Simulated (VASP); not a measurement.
# Geometry relaxation, with input and output: GaN (part 3 of 4)

The same run, continued: GaN (P6₃mc, 4 atoms in the cell); Kohn-Sham DFT of a periodic cell, PBE, VASP PAW PBE potentials, recommended, no spin polarisation (VASP 6.6.1); cutoff 200 eV, 12×12×6 k-mesh, Gaussian smearing of 0.02 eV. The structure derives from an entry of the Crystallography Open Database.

Geometry of the input (Å; fractional positions):
```
2.9556  -0.0000  0.0000
-1.4778  2.5596  -0.0000
0.0000  -0.0000  4.8116
Ga 0.3333  0.6667  0.9993
Ga 0.6667  0.3333  0.4993
N  0.3333  0.6667  0.3757
N  0.6667  0.3333  0.8757
```

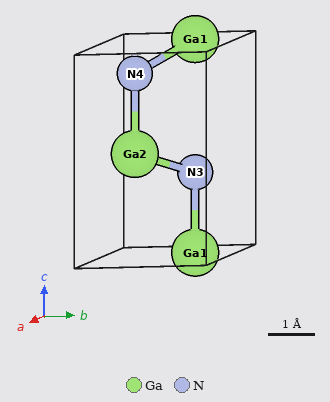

Fig. 1: The starting structure (ball-and-stick view of the cell of the calculation, seen slightly off an axis; atoms are numbered from 1 in the order of the input).

Parts of OUTCAR, continued:
```
 k-point     1 :       0.0000    0.0000    0.0000
  band No.  band energies     occupation
      1      -6.8958      2.00000
      2      -2.7038      2.00000
      3       2.4702      2.00000
      4       2.5857      2.00000
      5       2.5857      2.00000
      6       3.1312      2.00000
      7       3.1312      2.00000
      8       3.7523      2.00000
      9       5.0200      2.00000
     10       5.0200      2.00000
     11       5.9626      2.00000
     12       5.9626      2.00000
     13       9.3180      2.00000
     14      19.8558      2.00000
     15      19.8558      2.00000
     16      22.1721      2.00000
     17      22.8318      2.00000
     18      22.8318      2.00000
     19      29.2540      0.00000
     20      32.8152      0.00000
     21      36.1896      0.00000
     22      37.2980      0.00000

 k-point     2 :       0.0833    0.0000    0.0000
  band No.  band energies     occupation
      1      -6.6841      2.00000
      2      -2.5998      2.00000
      3       2.4440      2.00000
      4       2.6135      2.00000
      5       2.6654      2.00000
      6       3.1134      2.00000
      7       3.2424      2.00000
      8       3.6690      2.00000
      9       4.9362      2.00000
     10       4.9991      2.00000
     11       5.9824      2.00000
     12       6.3254      2.00000
     13       9.2921      2.00000
     14      19.0428      2.00000
     15      19.4230      2.00000
     16      22.0013      2.00000
     17      22.3009      2.00000
     18      22.6706      2.00000
     19      29.4839      0.00000
     20      33.2197      0.00000
     21      35.6872      0.00000
     22      36.3274      0.00000

 k-point     3 :       0.1667    0.0000    0.0000
  band No.  band energies     occupation
      1      -6.0714      2.00000
      2      -2.3315      2.00000
      3       2.2330      2.00000
      4       2.7717      2.00000
      5       2.8595      2.00000
      6       3.0877      2.00000
      7       3.5634      2.00000
      8       3.6934      2.00000
      9       4.7306      2.00000
     10       4.9917      2.00000
     11       6.0272      2.00000
     12       7.1937      2.00000
     13       9.2485      2.00000
     14      16.9496      2.00000
     15      18.3525      2.00000
     16      20.9425      2.00000
     17      21.4971      2.00000
     18      22.1712      2.00000
     19      29.8758      0.00000
     20      33.3205      0.00000
     21      34.3829      0.00000
     22      36.3873      0.00000

 k-point     4 :       0.2500    0.0000    0.0000
  band No.  band energies     occupation
      1      -5.1389      2.00000
      2      -2.0138      2.00000
      3       1.9206      2.00000
      4       2.7673      2.00000
      5       3.0450      2.00000
      6       3.3124      2.00000
      7       4.0313      2.00000
      8       4.0433      2.00000
      9       4.4675      2.00000
     10       5.1163      2.00000
     11       6.0761      2.00000
     12       8.2937      2.00000
     13       9.3111      2.00000
     14      14.2520      2.00000
     15      16.9428      2.00000
     16      19.0259      2.00000
     17      20.4242      2.00000
     18      21.4061      2.00000
     19      29.8773      0.00000
     20      31.7102      0.00000
     21      33.9637      0.00000
     22      36.8245      0.00000

 k-point     5 :       0.3333    0.0000    0.0000
  band No.  band energies     occupation
      1      -4.0557      2.00000
      2      -1.7597      2.00000
      3       1.7062      2.00000
      4       2.6798      2.00000
      5       3.1269      2.00000
      6       3.7499      2.00000
      7       4.1869      2.00000
      8       4.5578      2.00000
      9       4.6535      2.00000
     10       5.4241      2.00000
     11       6.1290      2.00000
     12       9.2495      2.00000
     13       9.9492      2.00000
     14      11.5661      2.00000
     15      15.6205      2.00000
     16      16.8653      2.00000
     17      18.9736      2.00000
     18      20.6316      2.00000
     19      29.4739      0.00000
     20      30.3627      0.00000
     21      33.6735      0.00000
     22      37.0468      0.00000

 [... the levels of 18 k-points are left out ...]

 k-point    24 :       0.3333    0.0000    0.1667
  band No.  band energies     occupation
      1      -3.8736      2.00000
      2      -1.8295      2.00000
      3       1.6677      2.00000
      4       2.4382      2.00000
      5       3.2086      2.00000
      6       3.6612      2.00000
      7       4.0253      2.00000
      8       4.4464      2.00000
      9       4.8942      2.00000
     10       5.4637      2.00000
     11       6.0647      2.00000
     12       7.9151      2.00000
     13      11.6473      2.00000
     14      12.0380      2.00000
     15      15.9533      2.00000
     16      16.2831      2.00000
     17      19.2134      2.00000
     18      20.2812      2.00000
     19      29.1429      0.00000
     20      30.2812      0.00000
     21      34.1775      0.00000
     22      36.3839      0.00000

 [... further k-points ...]

------------------------ aborting loop because EDIFF is reached ----------------------------------------

  FORCE on cell =-STRESS in cart. coord.  units (eV):
  Direction    XX          YY          ZZ          XY          YZ          ZX
  --------------------------------------------------------------------------------------
  -------------------------------------------------------------------------------------
  Total      131.2436599    131.2436598    132.4911047     -0.0000000      0.0000000      0.0000000
  in kB    11549.4342491  11549.4342357  11659.2093185     -0.0000001      0.0000000      0.0000000
  external PRESSURE =   11586.0259344 kB  Pullay stress =       0.0000000 kB

 VOLUME and BASIS-vectors are now :
 -----------------------------------------------------------------------------
  energy-cutoff  :      200.00
  volume of cell :       18.21
      direct lattice vectors                 reciprocal lattice vectors
     2.341510773  0.000000000  0.000000000     0.427074695  0.246571690  0.000000000
    -1.170755387  2.027807812  0.000000000    -0.000000000  0.493143381  0.000000000
     0.000000000  0.000000000  3.834469190     0.000000000 -0.000000000  0.260792290

 POSITION                                       TOTAL-FORCE (eV/Angst)
 -----------------------------------------------------------------------------------
     -0.00000      1.35187      0.00014        -0.000000      0.000000      1.109687
      1.17076      0.67594      1.91737         0.000000     -0.000000      1.109687
     -0.00000      1.35187      1.43779         0.000000      0.000000     -1.109687
      1.17076      0.67594      3.35502        -0.000000     -0.000000     -1.109687
 -----------------------------------------------------------------------------------
    total drift:                               -0.000013     -0.000006      0.007598

  FREE ENERGIE OF THE ION-ELECTRON SYSTEM (eV)
  ---------------------------------------------------
  free  energy   TOTEN  =        13.6502121196 eV

  energy  without entropy=       13.6502121196  energy(sigma->0) =       13.65021212

--------------------------------------- Ionic step        3  -------------------------------------------

 number of electron      36.0000050 magnetization

------------------------ aborting loop because EDIFF is reached ----------------------------------------

  FORCE on cell =-STRESS in cart. coord.  units (eV):
  Direction    XX          YY          ZZ          XY          YZ          ZX
  --------------------------------------------------------------------------------------
  -------------------------------------------------------------------------------------
  Total       -3.2767331     -3.2767331     -3.1101187      0.0000000      0.0000000      0.0000000
  in kB     -154.9886775   -154.9886772   -147.1078598      0.0000000      0.0000000      0.0000000
  external PRESSURE =    -152.3617382 kB  Pullay stress =       0.0000000 kB

 VOLUME and BASIS-vectors are now :
 -----------------------------------------------------------------------------
  energy-cutoff  :      200.00
  volume of cell :       33.87
      direct lattice vectors                 reciprocal lattice vectors
     2.885003133  0.000000000  0.000000000     0.346620074  0.200121193  0.000000000
    -1.442501567  2.498486000  0.000000000    -0.000000000  0.400242387  0.000000000
     0.000000000  0.000000000  4.699249088     0.000000000 -0.000000000  0.212799956

 POSITION                                       TOTAL-FORCE (eV/Angst)
 -----------------------------------------------------------------------------------
     -0.00000      1.66566      4.69548         0.000000      0.000000      0.133868
      1.44250      0.83283      2.34585        -0.000000     -0.000000      0.133868
     -0.00000      1.66566      1.76599         0.000000     -0.000000     -0.133868
      1.44250      0.83283      4.11562        -0.000000      0.000000     -0.133868
 -----------------------------------------------------------------------------------
    total drift:                                0.000008      0.000034      0.006700

  FREE ENERGIE OF THE ION-ELECTRON SYSTEM (eV)
  ---------------------------------------------------
  free  energy   TOTEN  =       -22.4917904917 eV

  energy  without entropy=      -22.4917904917  energy(sigma->0) =      -22.49179049

[... ionic steps 4 to 19 ...]

--------------------------------------- Ionic step       20  -------------------------------------------

 number of electron      36.0000091 magnetization

------------------------ aborting loop because EDIFF is reached ----------------------------------------

  FORCE on cell =-STRESS in cart. coord.  units (eV):
  Direction    XX          YY          ZZ          XY          YZ          ZX
  --------------------------------------------------------------------------------------
  -------------------------------------------------------------------------------------
  Total       -0.0207124     -0.0207124     -0.0217633      0.0000000      0.0000000     -0.0000000
  in kB       -0.9967772     -0.9967772     -1.0473518      0.0000000      0.0000000     -0.0000000
  external PRESSURE =      -1.0136354 kB  Pullay stress =       0.0000000 kB

 VOLUME and BASIS-vectors are now :
 -----------------------------------------------------------------------------
  energy-cutoff  :      200.00
  volume of cell :       33.29
      direct lattice vectors                 reciprocal lattice vectors
     2.863882167  0.000000000 -0.000000000     0.349176377  0.201597076 -0.000000000
    -1.431941084  2.480194707  0.000000000    -0.000000000  0.403194151 -0.000000000
     0.000000000  0.000000000  4.687077553     0.000000000 -0.000000000  0.213352561

 POSITION                                       TOTAL-FORCE (eV/Angst)
 -----------------------------------------------------------------------------------
     -0.00000      1.65346      0.00152         0.000000      0.000000      0.000992
      1.43194      0.82673      2.34506         0.000000     -0.000000      0.000992
     -0.00000      1.65346      1.75614        -0.000000     -0.000000     -0.000992
      1.43194      0.82673      4.09967        -0.000000      0.000000     -0.000992
 -----------------------------------------------------------------------------------
    total drift:                                0.000006      0.000030      0.001927

  FREE ENERGIE OF THE ION-ELECTRON SYSTEM (eV)
  ---------------------------------------------------
  free  energy   TOTEN  =       -22.5214042991 eV

  energy  without entropy=      -22.5214042991  energy(sigma->0) =      -22.52140430

--------------------------------------- Ionic step       21  -------------------------------------------

 number of electron      36.0000090 magnetization

------------------------ aborting loop because EDIFF is reached ----------------------------------------

  FORCE on cell =-STRESS in cart. coord.  units (eV):
  Direction    XX          YY          ZZ          XY          YZ          ZX
  --------------------------------------------------------------------------------------
  -------------------------------------------------------------------------------------
  Total        0.0004451      0.0004451     -0.0014334     -0.0000000      0.0000000     -0.0000000
  in kB        0.0214213      0.0214213     -0.0689850     -0.0000000      0.0000000     -0.0000000
  external PRESSURE =      -0.0087142 kB  Pullay stress =       0.0000000 kB

 VOLUME and BASIS-vectors are now :
 -----------------------------------------------------------------------------
  energy-cutoff  :      200.00
  volume of cell :       33.29
      direct lattice vectors                 reciprocal lattice vectors
     2.863839572  0.000000000 -0.000000000     0.349181571  0.201600074 -0.000000000
    -1.431919786  2.480157819  0.000000000    -0.000000000  0.403200148 -0.000000000
     0.000000000  0.000000000  4.686957642     0.000000000 -0.000000000  0.213358020

 POSITION                                       TOTAL-FORCE (eV/Angst)
 -----------------------------------------------------------------------------------
     -0.00000      1.65344      0.00150        -0.000000     -0.000000      0.002243
      1.43192      0.82672      2.34498         0.000000      0.000000      0.002243
     -0.00000      1.65344      1.75611         0.000000     -0.000000     -0.002243
      1.43192      0.82672      4.09959        -0.000000      0.000000     -0.002243
 -----------------------------------------------------------------------------------
    total drift:                                0.000006      0.000030      0.003202

  FREE ENERGIE OF THE ION-ELECTRON SYSTEM (eV)
  ---------------------------------------------------
  free  energy   TOTEN  =       -22.5214046603 eV

  energy  without entropy=      -22.5214046603  energy(sigma->0) =      -22.52140466

--------------------------------------- Ionic step       22  -------------------------------------------

 number of electron      36.0000090 magnetization

 Free energy of the ion-electron system (eV)
  ---------------------------------------------------
  ext. energy  EPLUGINS =         0.00000000
  ---------------------------------------------------
  free energy    TOTEN  =       -22.52140465 eV

  energy without entropy =      -22.52140465  energy(sigma->0) =      -22.52140465

 E-fermi :   9.8329     XC(G=0): -13.4965

 val. band max:        9.6610433593   @ k =   0.0000   0.0000   0.0000
 cond. band min:      13.0037861751   @ k =   0.0000   0.0000   0.0000
 fundamental gap:      3.3427428158
 Fermi energy:         9.8329410595
```

(Continued in part 4 of 4.)

Cost: the PBE cell relaxation behind this (4 atoms in its input) needed 3.1 min on one MPI rank of Intel Xeon Platinum 8259CL (Skylake/Cascade Lake). The command was `mpirun -np 1 vasp_std > vasp.out`. The host was shared, so the time is rough.

Refining the calculation:

There is a fault in the input of the VASP run above. ENCUT = 200 eV lies below the default cutoff (ENMAX) of the N potential. An incomplete basis shows most in the stress, where it acts as a false pressure (Pulay stress), and so also in a relaxed cell. The usual choice for stresses is about 1.3 times the largest ENMAX.

The run was repeated with this line in the INCAR, all else as before:

```
ENCUT = 520
```

|  | first run | second run |
| --- | --- | --- |
| relaxed volume per atom (Å³) | 8.32 | 11.69 |
| relaxed length of the first cell vector (Å) | 2.864 | 3.212 |
| relaxed length of the third cell vector (Å) | 4.687 | 5.234 |
| gap on the k mesh (eV) | 3.34 | 1.76 |

With the change the relaxed volume per atom grows by 3.37 Å³ (41 %) and the gap falls by 1.58 eV. As far as this setting goes, the second run's values are the better ones. But the second run ends far from its input cell, whose plane waves it kept, so it should be relaxed again from there. The other settings and the input cell are as before, and weren't tested.

Both runs used VASP 6.6.1, the later one in a build with local bug fixes that don't change this comparison. The second took 5.5 min on one core of an Intel Xeon Platinum 8375C, on a shared host.
